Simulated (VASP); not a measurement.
**Geometry relaxation, with input and output: C (part 3 of 3)**

The same run, continued: C (4 atoms in the cell); Kohn-Sham DFT of a periodic cell, PBE with D3(BJ), VASP PAW PBE potentials, recommended, no spin polarisation (VASP 6.6.1); cutoff 350 eV, 15×15×4 k-mesh, Gaussian smearing of 0.02 eV. The structure derives from a Materials Project entry.

Geometry of the input (Å; fractional positions):
```
2.4598  0.0000  0.0000
-1.2299  2.1303  -0.0000
0.0000  -0.0000  6.5335
C  0.0000  0.0000  0.2500
C  0.0000  0.0000  0.7500
C  0.3333  0.6667  0.2500
C  0.6667  0.3333  0.7500
```

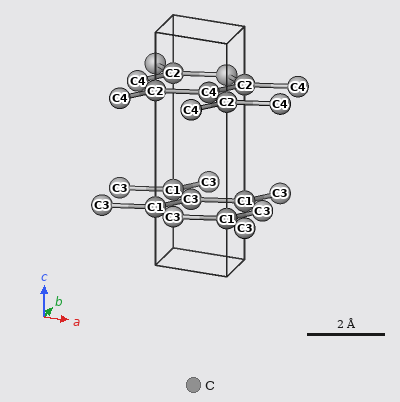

*The geometry at step 6, counting from 0 (ball-and-stick view of the cell of the calculation, seen slightly off an axis; neighbours outside the cell are drawn fainter; atoms are numbered from 1 in the order of the input).*

**Parts of OUTCAR, continued**
```
  FORCE on cell =-STRESS in cart. coord.  units (eV):
  Direction    XX          YY          ZZ          XY          YZ          ZX
  --------------------------------------------------------------------------------------
  -------------------------------------------------------------------------------------
  Total      -0.01523    -0.01523    -0.01201     0.00000     0.00000     0.00000
  in kB      -0.75555    -0.75555    -0.59584     0.00000     0.00000     0.00000
  external pressure =       -0.70 kB  Pullay stress =        0.00 kB

 VOLUME and BASIS-vectors are now :
 -----------------------------------------------------------------------------
  energy-cutoff  :      350.00
  volume of cell :       32.30
      direct lattice vectors                 reciprocal lattice vectors
     2.456984742 -0.000000000  0.000000000     0.407002934  0.234983254 -0.000000000
    -1.228492371  2.127811204  0.000000000     0.000000000  0.469966507 -0.000000000
     0.000000000  0.000000000  6.177412974    -0.000000000 -0.000000000  0.161880063

 POSITION                                       TOTAL-FORCE (eV/Angst)
 -----------------------------------------------------------------------------------
      0.00000      0.00000      1.54435         0.000000      0.000000     -0.000000
      0.00000      0.00000      4.63306        -0.000000     -0.000000      0.000000
     -0.00000      1.41854      1.54435        -0.000000      0.000000      0.000000
      1.22849      0.70927      4.63306         0.000000      0.000000     -0.000000
 -----------------------------------------------------------------------------------
    total drift:                               -0.000000     -0.000000      0.000000

  FREE ENERGIE OF THE ION-ELECTRON SYSTEM (eV)
  ---------------------------------------------------
  free  energy   TOTEN  =       -37.5916134696 eV

  energy  without entropy=      -37.5914617086  energy(sigma->0) =      -37.59153759

--------------------------------------- Ionic step       12  -------------------------------------------

 number of electron      16.0000001 magnetization

------------------------ aborting loop because EDIFF is reached ----------------------------------------

 Edisp (eV)   -0.68867

 E8    (eV) :    -0.1972

  FORCE on cell =-STRESS in cart. coord.  units (eV):
  Direction    XX          YY          ZZ          XY          YZ          ZX
  --------------------------------------------------------------------------------------
  -------------------------------------------------------------------------------------
  Total      -0.01089    -0.01089    -0.00512     0.00000     0.00000     0.00000
  in kB      -0.54039    -0.54039    -0.25389     0.00000     0.00000     0.00000
  external pressure =       -0.44 kB  Pullay stress =        0.00 kB

 VOLUME and BASIS-vectors are now :
 -----------------------------------------------------------------------------
  energy-cutoff  :      350.00
  volume of cell :       32.29
      direct lattice vectors                 reciprocal lattice vectors
     2.456955017 -0.000000000 -0.000000000     0.407007859  0.234986097 -0.000000000
    -1.228477508  2.127785461  0.000000000     0.000000000  0.469972193 -0.000000000
     0.000000000  0.000000000  6.176275340     0.000000000 -0.000000000  0.161909880

 POSITION                                       TOTAL-FORCE (eV/Angst)
 -----------------------------------------------------------------------------------
      0.00000      0.00000      1.54407        -0.000000      0.000000     -0.000000
     -1.22848      2.12779      4.63221         0.000000     -0.000000      0.000000
     -0.00000      1.41852      1.54407        -0.000000      0.000000      0.000000
      1.22848      0.70926      4.63221         0.000000     -0.000000     -0.000000
 -----------------------------------------------------------------------------------
    total drift:                               -0.000000      0.000000      0.000000

  FREE ENERGIE OF THE ION-ELECTRON SYSTEM (eV)
  ---------------------------------------------------
  free  energy   TOTEN  =       -37.5916131993 eV

  energy  without entropy=      -37.5914614704  energy(sigma->0) =      -37.59153733

--------------------------------------- Ionic step       13  -------------------------------------------

 number of electron      16.0000001 magnetization

 Free energy of the ion-electron system (eV)
  ---------------------------------------------------
  ext. energy  EPLUGINS =         0.00000000
  ---------------------------------------------------
  free energy    TOTEN  =       -36.90282264 eV

  energy without entropy =      -36.90267094  energy(sigma->0) =      -36.90274679

 E-fermi :   5.4797     XC(G=0): -10.9194

 val. band max:        5.4791301712   @ k =   0.3333   0.3333   0.2500
 cond. band min:       5.4809685657   @ k =   0.3333   0.3333   0.5000
 fundamental gap:      0.0018383945
 Fermi energy:         5.4797464503

 k-point     1 :       0.0000    0.0000    0.0000
  band No.  band energies     occupation
      1     -14.3580      2.00000
      2     -13.8078      2.00000
      3      -3.4796      2.00000
      4      -0.5519      2.00000
      5       2.5012      2.00000
      6       2.5012      2.00000
      7       2.5320      2.00000
      8       2.5320      2.00000
      9      10.5923      0.00000
     10      13.9261      0.00000
     11      13.9261      0.00000
     12      14.0448      0.00000

 k-point     2 :       0.0667   -0.0000    0.0000
  band No.  band energies     occupation
      1     -14.2508      2.00000
      2     -13.7036      2.00000
      3      -3.3493      2.00000
      4      -0.4352      2.00000
      5       2.0535      2.00000
      6       2.1142      2.00000
      7       2.2690      2.00000
      8       2.3140      2.00000
      9      10.7145      0.00000
     10      13.9590      0.00000
     11      14.0904      0.00000
     12      14.3847      0.00000

 k-point     3 :       0.1333   -0.0000    0.0000
  band No.  band energies     occupation
      1     -13.9294      2.00000
      2     -13.3918      2.00000
      3      -2.9591      2.00000
      4      -0.0811      2.00000
      5       0.8937      2.00000
      6       0.9996      2.00000
      7       1.6825      2.00000
      8       1.7543      2.00000
      9      11.0850      0.00000
     10      13.9268      0.00000
     11      14.1624      0.00000
     12      15.4236      0.00000

 k-point     4 :       0.2000   -0.0000    0.0000
  band No.  band energies     occupation
      1     -13.3961      2.00000
      2     -12.8744      2.00000
      3      -2.3137      2.00000
      4      -0.6871      2.00000
      5      -0.5299      2.00000
      6       0.5000      2.00000
      7       0.9637      2.00000
      8       1.0521      2.00000
      9      11.7022      0.00000
     10      13.7011      0.00000
     11      13.7894      0.00000
     12      14.1153      0.00000

 k-point     5 :       0.2667   -0.0000    0.0000
  band No.  band energies     occupation
      1     -12.6554      2.00000
      2     -12.1553      2.00000
      3      -2.4577      2.00000
      4      -2.2431      2.00000
      5      -1.4252      2.00000
      6       0.2684      2.00000
      7       0.3661      2.00000
      8       1.2896      2.00000
      9      11.8490      0.00000
     10      12.5417      0.00000
     11      12.9613      0.00000
     12      13.3915      0.00000

 [... the levels of 18 k-points are left out ...]

 k-point    24 :       0.4000    0.2000    0.0000
  band No.  band energies     occupation
      1      -8.3023      2.00000
      2      -8.1043      2.00000
      3      -7.2472      2.00000
      4      -7.1235      2.00000
      5      -3.4539      2.00000
      6      -3.2472      2.00000
      7       3.3105      2.00000
      8       4.2969      2.00000
      9       7.0584      0.00000
     10       7.1029      0.00000
     11      16.0066      0.00000
     12      16.9934      0.00000

 [... further k-points ...]

------------------------ aborting loop because EDIFF is reached ----------------------------------------

 Edisp (eV)   -0.68879

 E8    (eV) :    -0.1972

  FORCE on cell =-STRESS in cart. coord.  units (eV):
  Direction    XX          YY          ZZ          XY          YZ          ZX
  --------------------------------------------------------------------------------------
  -------------------------------------------------------------------------------------
  Total      -0.00723    -0.00723    -0.00085     0.00000     0.00000    -0.00000
  in kB      -0.35907    -0.35907    -0.04229     0.00000     0.00000    -0.00000
  external pressure =       -0.25 kB  Pullay stress =        0.00 kB

 VOLUME and BASIS-vectors are now :
 -----------------------------------------------------------------------------
  energy-cutoff  :      350.00
  volume of cell :       32.28
      direct lattice vectors                 reciprocal lattice vectors
     2.456928940 -0.000000000 -0.000000000     0.407012178  0.234988591 -0.000000000
    -1.228464470  2.127762878  0.000000000     0.000000000  0.469977181 -0.000000000
     0.000000000  0.000000000  6.175277356     0.000000000 -0.000000000  0.161936046

 POSITION                                       TOTAL-FORCE (eV/Angst)
 -----------------------------------------------------------------------------------
      0.00000      0.00000      1.54382        -0.000000      0.000000      0.000000
      2.45693      0.00000      4.63146         0.000000     -0.000000      0.000000
     -0.00000      1.41851      1.54382         0.000000      0.000000      0.000000
      1.22846      0.70925      4.63146         0.000000      0.000000     -0.000000
 -----------------------------------------------------------------------------------
    total drift:                                0.000000     -0.000000      0.000000

  FREE ENERGIE OF THE ION-ELECTRON SYSTEM (eV)
  ---------------------------------------------------
  free  energy   TOTEN  =       -37.5916139021 eV

  energy  without entropy=      -37.5914622022  energy(sigma->0) =      -37.59153805

 reached required accuracy - stopping structural energy minimisation
```

**CONTCAR**
```
C
   1.00000000000000
     2.4569289398688361   -0.0000000000000000   -0.0000000000000000
    -1.2284644699344180    2.1277628775012642    0.0000000000000000
     0.0000000000000000    0.0000000000000000    6.1752773561746155
  C
     4
Direct
     0.0000000000000000    0.0000000000000000    0.2500000000000000
     1.0000000000000000    0.0000000000000000    0.7500000000000000
     0.3333333300000021    0.6666666699999979    0.2500000000000000
     0.6666666699999979    0.3333333300000021    0.7500000000000000

  0.00000000E+00  0.00000000E+00  0.00000000E+00
  0.00000000E+00  0.00000000E+00  0.00000000E+00
  0.00000000E+00  0.00000000E+00  0.00000000E+00
  0.00000000E+00  0.00000000E+00  0.00000000E+00
```

**Trajectory as extended XYZ (Å, eV, eV/Å), 13 frames, from step=0 to step=12**
```
4
Lattice="2.4598 0.0000 0.0000 -1.2299 2.1303 0.0000 0.0000 0.0000 6.5335" Properties=species:S:1:pos:R:3:forces:R:3 step=0 energy=-37.54917
C     0.0000    0.0000    1.6334    0.0000   0.0000   0.0000
C     0.0000    0.0000    4.9002    0.0000   0.0000   0.0000
C     0.0000    1.4202    1.6334    0.0000   0.0000   0.0000
C     1.2299    0.7101    4.9002    0.0000   0.0000   0.0000
4
Lattice="2.4439 0.0000 0.0000 -1.2219 2.1164 0.0000 0.0000 -0.0000 6.4170" Properties=species:S:1:pos:R:3:forces:R:3 step=1 energy=-37.56452
C     0.0000    0.0000    1.6043    0.0000   0.0000   0.0000
C     1.2219    2.1164    4.8128    0.0000   0.0000   0.0000
C     0.0000    1.4110    1.6043    0.0000   0.0000   0.0000
C     1.2219    0.7055    4.8128    0.0000   0.0000   0.0000
4
Lattice="2.4452 0.0000 0.0000 -1.2226 2.1176 0.0000 0.0000 -0.0000 6.4266" Properties=species:S:1:pos:R:3:forces:R:3 step=2 energy=-37.56463
C     0.0000    0.0000    1.6066    0.0000   0.0000   0.0000
C     0.0000    0.0000    4.8199    0.0000   0.0000   0.0000
C     0.0000    1.4117    1.6066    0.0000   0.0000   0.0000
C     1.2226    0.7059    4.8199    0.0000   0.0000   0.0000
4
Lattice="2.4477 0.0000 0.0000 -1.2239 2.1198 0.0000 0.0000 -0.0000 6.3704" Properties=species:S:1:pos:R:3:forces:R:3 step=3 energy=-37.57514
C     0.0000    0.0000    1.5926    0.0000   0.0000   0.0000
C     1.2239    2.1198    4.7778    0.0000   0.0000   0.0000
C     0.0000    1.4132    1.5926    0.0000   0.0000   0.0000
C     1.2239    0.7066    4.7778    0.0000   0.0000   0.0000
4
Lattice="2.4554 0.0000 0.0000 -1.2277 2.1264 -0.0000 0.0000 -0.0000 6.2020" Properties=species:S:1:pos:R:3:forces:R:3 step=4 energy=-37.59127
C     0.0000    0.0000    1.5505    0.0000   0.0000   0.0000
C     0.0000    0.0000    4.6515    0.0000   0.0000   0.0000
C     0.0000    1.4176    1.5505    0.0000   0.0000   0.0000
C     1.2277    0.7088    4.6515    0.0000   0.0000   0.0000
4
Lattice="2.4567 0.0000 0.0000 -1.2284 2.1276 -0.0000 0.0000 -0.0000 6.1730" Properties=species:S:1:pos:R:3:forces:R:3 step=5 energy=-37.59161
C     0.0000    0.0000    1.5432    0.0000   0.0000   0.0000
C     1.2284    2.1276    4.6297    0.0000   0.0000   0.0000
C     0.0000    1.4184    1.5432    0.0000   0.0000   0.0000
C     1.2284    0.7092    4.6297    0.0000   0.0000   0.0000
4
Lattice="2.4565 0.0000 0.0000 -1.2282 2.1274 -0.0000 0.0000 -0.0000 6.1781" Properties=species:S:1:pos:R:3:forces:R:3 step=6 energy=-37.59161
C     0.0000    0.0000    1.5445    0.0000   0.0000   0.0000
C     0.0000    0.0000    4.6335    0.0000   0.0000   0.0000
C     0.0000    1.4183    1.5445    0.0000   0.0000   0.0000
C     1.2282    0.7091    4.6335    0.0000   0.0000   0.0000
4
Lattice="2.4568 -0.0000 0.0000 -1.2284 2.1277 -0.0000 0.0000 -0.0000 6.1803" Properties=species:S:1:pos:R:3:forces:R:3 step=7 energy=-37.59161
C     2.4568    0.0000    1.5451    0.0000   0.0000   0.0000
C     0.0000    0.0000    4.6352    0.0000   0.0000   0.0000
C     0.0000    1.4185    1.5451    0.0000   0.0000   0.0000
C     1.2284    0.7092    4.6352    0.0000   0.0000   0.0000
4
Lattice="2.4567 -0.0000 0.0000 -1.2283 2.1275 -0.0000 0.0000 -0.0000 6.1792" Properties=species:S:1:pos:R:3:forces:R:3 step=8 energy=-37.59161
C     0.0000    0.0000    1.5448    0.0000   0.0000   0.0000
C     0.0000    0.0000    4.6344    0.0000   0.0000   0.0000
C     0.0000    1.4184    1.5448    0.0000   0.0000   0.0000
C     1.2283    0.7092    4.6344    0.0000   0.0000   0.0000
4
Lattice="2.4568 -0.0000 0.0000 -1.2284 2.1277 -0.0000 0.0000 0.0000 6.1784" Properties=species:S:1:pos:R:3:forces:R:3 step=9 energy=-37.59161
C     0.0000    0.0000    1.5446    0.0000   0.0000   0.0000
C     0.0000    0.0000    4.6338    0.0000   0.0000   0.0000
C     0.0000    1.4184    1.5446    0.0000   0.0000   0.0000
C     1.2284    0.7092    4.6338    0.0000   0.0000   0.0000
4
Lattice="2.4570 -0.0000 0.0000 -1.2285 2.1278 0.0000 0.0000 0.0000 6.1774" Properties=species:S:1:pos:R:3:forces:R:3 step=10 energy=-37.59161
C     0.0000    0.0000    1.5444    0.0000   0.0000   0.0000
C     0.0000    0.0000    4.6331    0.0000   0.0000   0.0000
C     0.0000    1.4185    1.5444    0.0000   0.0000   0.0000
C     1.2285    0.7093    4.6331    0.0000   0.0000   0.0000
4
Lattice="2.4570 -0.0000 -0.0000 -1.2285 2.1278 0.0000 0.0000 0.0000 6.1763" Properties=species:S:1:pos:R:3:forces:R:3 step=11 energy=-37.59161
C     0.0000    0.0000    1.5441    0.0000   0.0000   0.0000
C    -1.2285    2.1278    4.6322    0.0000   0.0000   0.0000
C     0.0000    1.4185    1.5441    0.0000   0.0000   0.0000
C     1.2285    0.7093    4.6322    0.0000   0.0000   0.0000
4
Lattice="2.4569 -0.0000 -0.0000 -1.2285 2.1278 0.0000 0.0000 0.0000 6.1753" Properties=species:S:1:pos:R:3:forces:R:3 step=12 energy=-37.59161
C     0.0000    0.0000    1.5438    0.0000   0.0000   0.0000
C     2.4569    0.0000    4.6315    0.0000   0.0000   0.0000
C     0.0000    1.4185    1.5438    0.0000   0.0000   0.0000
C     1.2285    0.7093    4.6315    0.0000   0.0000   0.0000
```

Timing: the PBE+D3(BJ) cell relaxation behind this (4 atoms in its input) took 47 s of wall time on one MPI rank of Intel Xeon 6975P-C (Granite Rapids). Command: `mpirun -np 1 vasp_std > vasp.out`. The host was shared, so the time is rough.

In VASP's log, the TOTEN of an electronic step leaves out the dispersion correction, which the final TOTEN includes.

A closer look at the VASP input:

A setting needs another look in the VASP run above. ENCUT = 350 eV lies below the default cutoff (ENMAX) of the C potential. An incomplete basis shows most in the stress, where it acts as a false pressure (Pulay stress), and so also in a relaxed cell. The usual choice for stresses is about 1.3 times the largest ENMAX.

The run was repeated with this line in the INCAR, all else as before:

```
ENCUT = 520
```

|  | first run | second run |
| --- | --- | --- |
| relaxed volume per atom (Å³) | 8.07 | 8.84 |
| relaxed length of the first cell vector (Å) | 2.457 | 2.466 |
| relaxed length of the third cell vector (Å) | 6.175 | 6.712 |

With the change the relaxed volume per atom grows by 0.77 Å³ (9.5 %). As far as this setting goes, the second run's values are the better ones. The other settings and the input cell are as before, and weren't tested. The table's cell vectors are those of the input file, which needn't be the axes named or drawn above.

Both runs used VASP 6.6.1, the later one in a build with local bug fixes that don't change this comparison. The second took 91 s on one core of an Intel Xeon Platinum 8375C, on a shared host.
